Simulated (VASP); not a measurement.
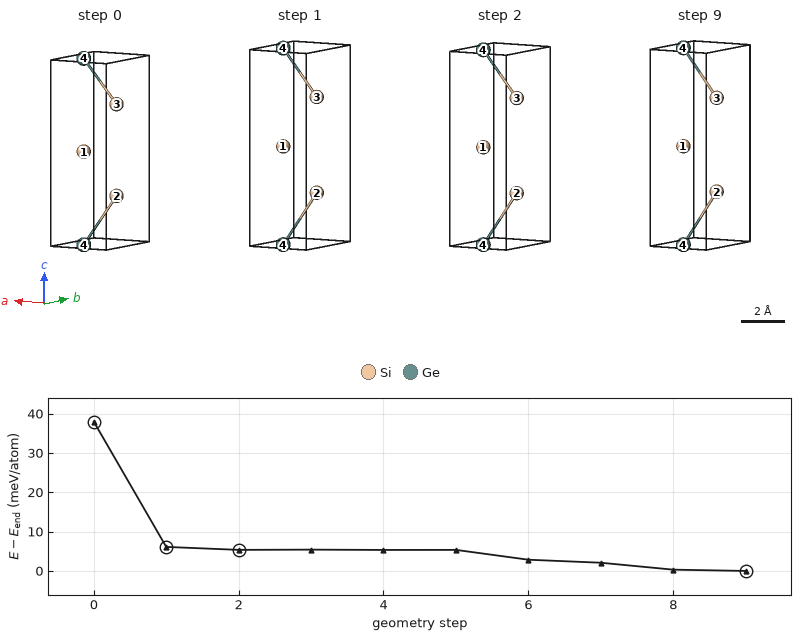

Frames of a relaxation of crystalline Si$_{3}$Ge (a generated structure, set up in P-6m2), marked on the history of the run. A ball-and-stick model of the cell of the calculation, seen from a free direction.

The run lets cell and atoms move.

Method: Kohn-Sham DFT of a periodic cell, PBE, VASP PAW PBE potentials, recommended (VASP 6.6.1).

The input:
```
SYSTEM = Si3Ge
PREC = Normal
ENCUT = 520
EDIFF = 1E-4
ISMEAR = 0
SIGMA = 0.15
LREAL = .FALSE.
LASPH = .TRUE.
NELM = 60
ALGO = Fast
ISIF = 3
LWAVE = .FALSE.
LCHARG = .FALSE.
GGA = PE
IBRION = 2
NSW = 24
EDIFFG = -0.08
```

Run as
```bash
cat potpaw_PBE.64/Si/POTCAR potpaw_PBE.64/Ge_d/POTCAR > POTCAR
mpirun -np 1 vasp_std > vasp.out
```

Describe the path.

Answer. The largest moves relative to the cell, 0.074 Å, are those of Si2 and Si3. Si2 goes along +c. Ge stays in place. Cell: a = b 2.740 → 2.780 Å (+1.4 %), c 8.984 → 9.489 Å (+5.6 %). Volume +8.7 %. Near-neighbour distances that change, for instance: Si2–Ge4 2.777 → 2.958 Å, Ge4–Ge4 2.740 → 2.780 Å. The space group stays P-6m2 (No. 187). After 9 geometry steps the energy has fallen by 38.0 meV per atom. The largest force component goes from 0.4 to 0.066 eV/Å. Pressure: 7.46 GPa at the start and −0.62 GPa at the end. It ran on 1 thread of Intel(R) Xeon(R) 6975P-C (Granite Rapids) (shared host). From step 0 to 1: Si atoms move most (0.02 Å), volume +10.1 %, energy −31.9 meV per atom. From step 1 to 2: volume −1.5 %, energy −0.8 meV per atom. From step 2 to 9: Si atoms move most (0.06 Å), volume +0.2 %, energy −5.4 meV per atom.

```csv
step,"E − E(0), meV/atom","largest force component, eV/Å","pressure, GPa","volume, Å³/atom"
0,0.00,0.3956,7.46,14.605
1,-31.87,0.2749,-1.57,16.084
2,-32.62,0.2833,0.20,15.840
3,-32.56,0.2794,-2.24,15.939
4,-32.64,0.2809,0.28,15.872
5,-32.63,0.2804,-1.16,15.905
6,-35.13,0.2321,-0.17,15.830
7,-35.89,0.2064,0.46,15.774
8,-37.66,0.1076,-0.89,15.845
9,-37.98,0.0663,-0.62,15.876
```

Cost: the PBE cell relaxation behind this (4 atoms in its input) took 28 s on one MPI rank of Intel Xeon 6975P-C (Granite Rapids). The machine was shared, so the time is rough.

A closer look at the VASP input:

There is a warning in the output of the VASP run above:

```
Your highest band is occupied at some k-points! Unless you are
performing a calculation for an insulator or semiconductor, without
unoccupied bands, you have included TOO FEW BANDS!! Please increase
the parameter NBANDS in file INCAR to ensure that the highest band
is unoccupied at all k-points. It is always recommended to include
a few unoccupied bands to accelerate the convergence of
molecular-dynamics runs (even for insulators or semiconductors),
since the presence of unoccupied bands improves wavefunction
prediction and helps to suppress 'band-crossings'.
```

With 17 bands the highest one wasn't always empty. A run without an empty band can't tell whether further states should be occupied, and if they should, its results are off.

So the calculation was run again with this line in the INCAR, and nothing else changed:

```
NBANDS = 24
```

The warning no longer appears.

|  | first run | second run |
| --- | --- | --- |
| relaxed volume per atom (Å³) | 15.88 | 15.74 |
| relaxed length of the first cell vector (Å) | 2.780 | 2.777 |
| relaxed length of the third cell vector (Å) | 9.489 | 9.429 |

The relaxed cell differs a little between the runs, which may also reflect where each relaxation stopped.

Both runs used VASP 6.6.1, the later one in a build with local bug fixes that don't change this comparison. The second took 35 s on one core of an Intel Xeon 6975P-C, on a shared host.
